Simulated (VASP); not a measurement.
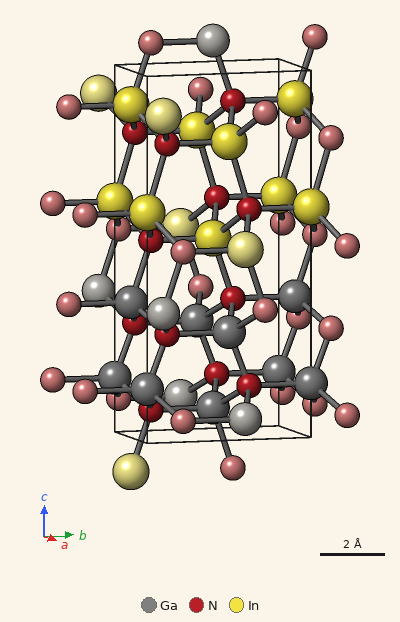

*The structure as given in the input (ball-and-stick view of the cell of the calculation, seen slightly off an axis; neighbours outside the cell are drawn fainter). An atom can appear more than once, as a periodic image.*

Potential calculation of InGaN$_{2}$ (part 1 of 2)

- system: InGaN$_{2}$ (interface cell, 16 atoms in the cell)
- method: Kohn-Sham DFT of a periodic cell, LDA, VASP PAW LDA potentials, recommended, no spin polarisation (VASP 6.6.1)

### INCAR
```
ALGO = Fast
EDIFF = 1E-6
ENCUT = 220
ISIF = 2
ISMEAR = 0
KPAR = 2
LASPH = True
LCHARG = True
LREAL = False
LVHAR = True
LWAVE = False
NELM = 100
PREC = Accurate
SIGMA = 0.05
```

### KPOINTS
```
k-points
0
Gamma
  3 2 1
```

### POSCAR
```
InGaN2
1.0
    3.3704729479      0.0000000000      0.0000000000
    0.0000000000      5.4601661756      0.0000000000
    0.0000000000      0.0000000000     11.7177513592
Ga N In
4 8 4
Direct
    0.0000000000      0.0000000000      0.1475712684
    0.5000000000      0.0000000000      0.3689281709
    0.5000000000      0.5000000000      0.0737856342
    0.0000000000      0.5000000000      0.2951425367
    0.0000000000      0.6220000000      0.1475712684
    0.5000000000      0.6220000000      0.3689281709
    0.5000000000      0.1220000000      0.0737856342
    0.0000000000      0.1220000000      0.2951425367
    0.0000000000      0.6220000000      0.6284758701
    0.5000000000      0.6220000000      0.9071189675
    0.5000000000      0.1220000000      0.5355948376
    0.0000000000      0.1220000000      0.8142379350
    0.0000000000      0.0000000000      0.6284758701
    0.5000000000      0.0000000000      0.9071189675
    0.5000000000      0.5000000000      0.5355948376
    0.0000000000      0.5000000000      0.8142379350
```

Hardware: 8 threads of AMD EPYC (Zen 3), 360 GiB of memory available, shared host.

Run as:
```bash
cat potpaw_LDA.64/Ga_d/POTCAR potpaw_LDA.64/N/POTCAR potpaw_LDA.64/In_d/POTCAR > POTCAR
mpirun -np 8 vasp_std > vasp.out
```

### OSZICAR
```
N       E                     dE             d eps       ncg     rms          rms(c)
DAV:   1     0.129080716357E+04    0.12908E+04   -0.37878E+04   720   0.143E+03
DAV:   2     0.137019524464E+03   -0.11538E+04   -0.10908E+04   736   0.441E+02
DAV:   3    -0.911975021641E+02   -0.22822E+03   -0.22035E+03   800   0.180E+02
DAV:   4    -0.110610274408E+03   -0.19413E+02   -0.19057E+02   920   0.514E+01
DAV:   5    -0.111348018540E+03   -0.73774E+00   -0.73195E+00   928   0.995E+00    0.260E+01
RMM:   6    -0.101802506736E+03    0.95455E+01   -0.22825E+01   985   0.137E+01    0.138E+01
RMM:   7    -0.101323265719E+03    0.47924E+00   -0.51996E+00   999   0.652E+00    0.606E+00
RMM:   8    -0.101135098179E+03    0.18817E+00   -0.11498E+00  1029   0.367E+00    0.826E-01
RMM:   9    -0.101155411501E+03   -0.20313E-01   -0.38955E-01  1099   0.204E+00    0.702E-01
RMM:  10    -0.101170003485E+03   -0.14592E-01   -0.16672E-01  1115   0.941E-01    0.576E-01
RMM:  11    -0.101174904549E+03   -0.49011E-02   -0.49530E-02   966   0.769E-01    0.914E-01
RMM:  12    -0.101174982445E+03   -0.77896E-04   -0.37485E-02   976   0.497E-01    0.197E-01
RMM:  13    -0.101175987522E+03   -0.10051E-02   -0.12092E-02  1177   0.259E-01    0.273E-01
RMM:  14    -0.101176605517E+03   -0.61800E-03   -0.70424E-03  1186   0.141E-01    0.310E-01
RMM:  15    -0.101177130697E+03   -0.52518E-03   -0.38859E-03   999   0.114E-01    0.333E-01
RMM:  16    -0.101177426824E+03   -0.29613E-03   -0.19372E-03   981   0.102E-01    0.406E-01
RMM:  17    -0.101178680617E+03   -0.12538E-02   -0.34964E-03  1035   0.112E-01    0.686E-01
RMM:  18    -0.101178917032E+03   -0.23642E-03   -0.63380E-04  1020   0.675E-02    0.738E-01
RMM:  19    -0.101178790054E+03    0.12698E-03   -0.35908E-04   917   0.352E-02    0.719E-01
RMM:  20    -0.101178694658E+03    0.95396E-04   -0.11660E-04   805   0.231E-02    0.706E-01
RMM:  21    -0.101178669484E+03    0.25174E-04   -0.78251E-05   731   0.145E-02    0.704E-01
RMM:  22    -0.101178075059E+03    0.59442E-03   -0.19749E-04  1121   0.403E-02    0.601E-01
RMM:  23    -0.101177836778E+03    0.23828E-03   -0.11569E-04  1038   0.286E-02    0.546E-01
RMM:  24    -0.101177787342E+03    0.49436E-04   -0.27006E-05   812   0.143E-02    0.532E-01
RMM:  25    -0.101177452931E+03    0.33441E-03   -0.20939E-04  1084   0.333E-02    0.432E-01
RMM:  26    -0.101177030935E+03    0.42200E-03   -0.69572E-04  1223   0.623E-02    0.233E-01
RMM:  27    -0.101176941522E+03    0.89412E-04   -0.22654E-04  1079   0.393E-02    0.130E-01
RMM:  28    -0.101176904058E+03    0.37464E-04   -0.15997E-04  1027   0.338E-02    0.631E-02
RMM:  29    -0.101176901930E+03    0.21288E-05   -0.69943E-05   844   0.206E-02    0.378E-02
RMM:  30    -0.101176904008E+03   -0.20784E-05   -0.27920E-05   765   0.130E-02    0.284E-02
RMM:  31    -0.101176903026E+03    0.98240E-06   -0.20932E-05   741   0.938E-03    0.165E-02
RMM:  32    -0.101176901830E+03    0.11954E-05   -0.17037E-05   762   0.973E-03    0.622E-03
RMM:  33    -0.101176902369E+03   -0.53918E-06   -0.85489E-06   703   0.694E-03
   1 F= -.10117690E+03 E0= -.10117661E+03  d E =-.578357E-03
```

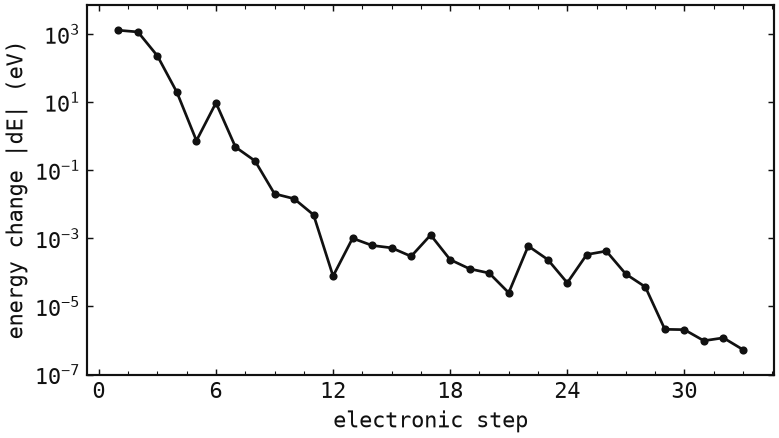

*Convergence of the self-consistent field: energy change |dE| against the electronic step.*

It takes 33 electronic steps. The density is held fixed in the first few steps, and dE rises again when its update begins.

### Parts of OUTCAR
```
EDIFF = 1E-6
   ENCUT = 220
   ISIF = 2
   ISMEAR = 0
   LASPH = True
   LREAL = False
   NELM = 100
   PREC = Accurate

 ion  position               nearest neighbor table
   1  0.000  0.000  0.148-   8 1.85   7 2.01   7 2.01   5 2.06  14 3.28  14 3.28
   2  0.500  0.000  0.369-   8 2.01   8 2.01  11 2.06   6 2.06  15 3.36  15 3.36
   3  0.500  0.500  0.074-   5 2.01   5 2.01  10 2.06   7 2.06  14 3.36  14 3.36
   4  0.000  0.500  0.295-   5 1.85   6 2.01   6 2.01   8 2.06  15 3.28  15 3.28
   5  0.000  0.622  0.148-   4 1.85   3 2.01   3 2.01   1 2.06
   6  0.500  0.622  0.369-   4 2.01   4 2.01  15 2.06   2 2.06
   7  0.500  0.122  0.074-   1 2.01   1 2.01  14 2.06   3 2.06
   8  0.000  0.122  0.295-   1 1.85   2 2.01   2 2.01   4 2.06
   9  0.000  0.622  0.628-  13 2.06  15 2.11  15 2.11  16 2.28
  10  0.500  0.622  0.907-   3 2.06  14 2.06  16 2.11  16 2.11
  11  0.500  0.122  0.536-   2 2.06  15 2.06  13 2.11  13 2.11
  12  0.000  0.122  0.814-  16 2.06  14 2.11  14 2.11  13 2.28
  13  0.000  0.000  0.628-   9 2.06  11 2.11  11 2.11  12 2.28  15 3.39  15 3.39  15 3.39  15 3.39
                            16 3.49  16 3.49  14 3.67  14 3.67
  14  0.500  0.000  0.907-   7 2.06  10 2.06  12 2.11  12 2.11   1 3.28   1 3.28   3 3.36   3 3.36
                            16 3.39  16 3.39  16 3.39  16 3.39  13 3.67  13 3.67
  15  0.500  0.500  0.536-   6 2.06  11 2.06   9 2.11   9 2.11   4 3.28   4 3.28   2 3.36   2 3.36
                            13 3.39  13 3.39  13 3.39  13 3.39  16 3.67  16 3.67
  16  0.000  0.500  0.814-  12 2.06  10 2.11  10 2.11   9 2.28  14 3.39  14 3.39  14 3.39  14 3.39
                            13 3.49  13 3.49  15 3.67  15 3.67

  LATTYP: Found a simple orthorhombic cell.
 ALAT       =     3.3704729479
 B/A-ratio  =     1.6200000000
 C/A-ratio  =     3.4765896479

  Lattice vectors:

 A1 = (   3.3704729479,   0.0000000000,   0.0000000000)
 A2 = (   0.0000000000,   5.4601661756,   0.0000000000)
 A3 = (   0.0000000000,   0.0000000000,  11.7177513592)

Analysis of symmetry for initial positions (statically):
=====================================================================
 Subroutine PRICEL returns:
 Original cell was already a primitive cell.

 Routine SETGRP: Setting up the symmetry group for a
 simple orthorhombic supercell.

 Subroutine GETGRP returns: Found  4 space group operations
 (whereof  2 operations were pure point group operations)
 out of a pool of  8 trial point group operations.

The static configuration has the point symmetry C_1h.
 The point group associated with its full space group is C_2v.

Analysis of symmetry for dynamics (positions and initial velocities):
=====================================================================
 Subroutine PRICEL returns:
 Original cell was already a primitive cell.

 Routine SETGRP: Setting up the symmetry group for a
 simple orthorhombic supercell.

 Subroutine GETGRP returns: Found  4 space group operations
 (whereof  2 operations were pure point group operations)
 out of a pool of  8 trial point group operations.

The dynamic configuration has the point symmetry C_1h.
 The point group associated with its full space group is C_2v.

 Subroutine INISYM returns: Found  4 space group operations
 (whereof  2 operations are pure point group operations),
 and found     1 'primitive' translations

----------------------------------------------------------------------------------------

                                     Primitive cell

  volume of cell :     215.6458

  direct lattice vectors                    reciprocal lattice vectors
     3.370472948  0.000000000  0.000000000     0.296694267  0.000000000  0.000000000
     0.000000000  5.460166176  0.000000000     0.000000000  0.183144609  0.000000000
     0.000000000  0.000000000 11.717751359     0.000000000  0.000000000  0.085340606

  length of vectors
     3.370472948  5.460166176 11.717751359     0.296694267  0.183144609  0.085340606

  position of ions in fractional coordinates (direct lattice)
     0.000000000  0.000000000  0.147571268
     0.500000000  0.000000000  0.368928171
     0.500000000  0.500000000  0.073785634
     0.000000000  0.500000000  0.295142537
     0.000000000  0.622000000  0.147571268
     0.500000000  0.622000000  0.368928171
     0.500000000  0.122000000  0.073785634
     0.000000000  0.122000000  0.295142537
     0.000000000  0.622000000  0.628475870
     0.500000000  0.622000000  0.907118967
     0.500000000  0.122000000  0.535594838
     0.000000000  0.122000000  0.814237935
     0.000000000  0.000000000  0.628475870
     0.500000000  0.000000000  0.907118967
     0.500000000  0.500000000  0.535594838
     0.000000000  0.500000000  0.814237935

  ion indices of the primitive-cell ions
   primitive index   ion index
                 1           1
                 2           2
                 3           3
                 4           4
                 5           5
                 6           6
                 7           7
                 8           8
                 9           9
                10          10
                11          11
                12          12
                13          13
                14          14
                15          15
                16          16

----------------------------------------------------------------------------------------

 KPOINTS: k-points

Automatic generation of k-mesh.
 Grid dimensions read from file:
 generate k-points for:    3    2    1

 Generating k-lattice:

  Cartesian coordinates                     Fractional coordinates (reciprocal lattice)
     0.098898089  0.000000000  0.000000000     0.333333333  0.000000000  0.000000000
     0.000000000  0.091572305  0.000000000     0.000000000  0.500000000  0.000000000
     0.000000000  0.000000000  0.085340606     0.000000000  0.000000000  1.000000000

  Length of vectors
     0.098898089  0.091572305  0.085340606

  Shift w.r.t. Gamma in fractional coordinates (k-lattice)
     0.000000000  0.000000000  0.000000000

 Subroutine IBZKPT returns following result:
 ===========================================

 Found      4 irreducible k-points:

 Following reciprocal coordinates:
            Coordinates               Weight
  0.000000  0.000000  0.000000      1.000000
  0.333333  0.000000  0.000000      2.000000
  0.000000  0.500000  0.000000      1.000000
  0.333333  0.500000  0.000000      2.000000
   k-points           NKPTS =      4   k-points in BZ     NKDIM =      4   number of bands    NBANDS=     88
   number of dos      NEDOS =    301   number of ions     NIONS =     16
   total plane-waves  NPLWV =  26880
   dimension x,y,z NGX =    16 NGY =   28 NGZ =   60
   dimension x,y,z NGXF=    32 NGYF=   56 NGZF=  120
   ions per type =               4   8   4
   NGX,Y,Z   is equivalent  to a cutoff of   7.89,  8.53,  8.51 a.u.
   NGXF,Y,Z  is equivalent  to a cutoff of  15.78, 17.05, 17.03 a.u.
 SYSTEM =  unknown system
   PREC   = accura    normal or accurate (medium, high low for compatibility)
   ISTART =      0    job   : 0-new  1-cont  2-samecut
   ICHARG =      2    charge: 1-file 2-atom 10-const
   ISPIN  =      1    spin polarized calculation?
   LNONCOLLINEAR =      F non collinear calculations
   LSORBIT =      F    spin-orbit coupling
   LASPH  =      T    aspherical Exc in radial PAW
   ENCUT  =  220.0 eV  16.17 Ry    4.02 a.u.   4.08  6.60 14.17*2*pi/ulx,y,z
   NELM   =    100;   NELMIN=  2; NELMDL= -5     # of ELM steps
   EDIFF  = 0.1E-05   stopping-criterion for ELM
   LREAL  =      F    real-space projection
   EDIFFG = 0.1E-04   stopping-criterion for IOM
   NSW    =      0    number of steps for IOM
   IBRION =     -1    ionic relax: 0-MD 1-quasi-New 2-CG
   NFREE  =      0    steps in history (QN), initial steepest desc. (CG)
   ISIF   =      2    stress and relaxation
   ISYM   =      2    0-nonsym 1-usesym 2-fastsym
   POTIM  = 0.5000    time-step for ionic-motion
   TEBEG  =    0.0;   TEEND  =   0.0 temperature during run
   PSTRESS=    0.0 pullay stress
   NELECT =     144.0000    total number of electrons
   NUPDOWN=      -1.0000    fix difference up-down
   EMIN   =  10.00;   EMAX   =-10.00  energy-range for DOS
   EFERMI =   0.00;   METHOD = LEGACY
   ISMEAR =     0;   SIGMA  =   0.05  broadening in eV -4-tet -1-fermi 0-gaus
   EFERMI_NEDOS =   21; number of points for ismear=-14 and -15
   IALGO  =     68    algorithm
   IMIX   =      4    mixing-type and parameters
     AMIX     =   0.40;   BMIX     =  1.00
     AMIX_MAG =   1.60;   BMIX_MAG =  1.00
  volume/ion in A,a.u.               =      13.48        90.95
  Fermi-wavevector in a.u.,A,eV,Ry     =   1.430920  2.704047 27.858362  2.047532
  Thomas-Fermi vector in A             =   2.550713
   LORBIT       =      0    0 simple, 1 ext, 2 COOP (PROOUT), +10 PAW based schemes
   GGA     = CA    functional components
   LHFCALC =     F    Hartree Fock is set to
   AEXX    =    0.0000 exact exchange contribution
   IVDW    =     0    specifies the selected vdW correction
   LEPSILON=     F    determine dielectric tensor
   LRPA    =     F    only Hartree local field effects (RPA)
 non-spin polarized calculation
 RMM-DIIS sequential band-by-band and
 Gauss-broadening in eV      SIGMA  =   0.05
  energy-cutoff  :      220.00
  volume of cell :      215.65
 maximum number of plane-waves:      1610
   NGX =  9   NGY = 13   NGZ = 29

 number of electron     144.0000012 magnetization

 Free energy of the ion-electron system (eV)
  ---------------------------------------------------
  ext. energy  EPLUGINS =         0.00000000
  ---------------------------------------------------
  free energy    TOTEN  =      -101.17690237 eV

  energy without entropy =     -101.17632401  energy(sigma->0) =     -101.17661319

 E-fermi :   6.1264     XC(G=0): -11.5658

 val. band max:        6.0429155121   @ k =   0.0000   0.0000   0.0000
 cond. band min:       6.2099068332   @ k =   0.0000   0.0000   0.0000
 fundamental gap:      0.1669913211
 Fermi energy:         6.1264111729

 k-point     1 :       0.0000    0.0000    0.0000
  band No.  band energies     occupation
      1     -10.1668      2.00000
      2      -9.7796      2.00000
      3      -9.5037      2.00000
      4      -9.4718      2.00000
      5      -9.4653      2.00000
      6      -9.4412      2.00000
      7      -9.2857      2.00000
      8      -9.2818      2.00000
      9      -8.2624      2.00000
     10      -8.2463      2.00000
     11      -8.2134      2.00000
     12      -8.2020      2.00000
     13      -8.1644      2.00000
     14      -8.1445      2.00000
     15      -8.1317      2.00000
     16      -8.1176      2.00000
     17      -8.1072      2.00000
     18      -8.0882      2.00000
     19      -8.0397      2.00000
     20      -8.0256      2.00000
     21      -8.0195      2.00000
     22      -8.0125      2.00000
     23      -7.9684      2.00000
     24      -7.9248      2.00000
     25      -7.9019      2.00000
     26      -7.7779      2.00000
     27      -7.4319      2.00000
     28      -7.4030      2.00000
     29      -7.3464      2.00000
     30      -7.3244      2.00000
     31      -7.2854      2.00000
     32      -7.2142      2.00000
     33      -7.1966      2.00000
     34      -7.1720      2.00000
     35      -7.1706      2.00000
     36      -7.1217      2.00000
     37      -7.0874      2.00000
     38      -7.0512      2.00000
     39      -7.0473      2.00000
     40      -7.0050      2.00000
     41      -6.9714      2.00000
     42      -6.8637      2.00000
     43      -6.8553      2.00000
     44      -6.6035      2.00000
     45      -5.9376      2.00000
     46      -5.8470      2.00000
     47      -5.2039      2.00000
     48      -5.1379      2.00000
```

The VASP run behind this (16 atoms in its input) took 33 s (wall time) on 8 MPI ranks of AMD EPYC 7R43 (Zen 3). The machine was shared, so the time is rough.

A second look at the settings:

There is a fault in the input of the VASP run above. ENCUT = 220 eV lies below the default cutoff (ENMAX) of the N potential. An incomplete basis shows most in the stress, where it acts as a false pressure (Pulay stress), and so also in a relaxed cell. The usual choice for stresses is about 1.3 times the largest ENMAX.

The run was repeated with this line in the INCAR, all else as before:

```
ENCUT = 520
```

|  | first run | second run |
| --- | --- | --- |
| pressure (GPa) | -65.56 | -3.81 |
| largest force on an atom (eV/Å) | 1.853 | 1.742 |

With the change the pressure rises by 61.75 GPa and the largest force falls by 0.111 eV/Å. As far as this setting goes, the second run's values are the better ones. The other settings and the input cell are as before, and weren't tested.

Both runs used VASP 6.6.1, the later one in a build with local bug fixes that don't change this comparison. The second took 9.7 min on one core of an Intel Xeon Platinum 8375C, on a shared host.
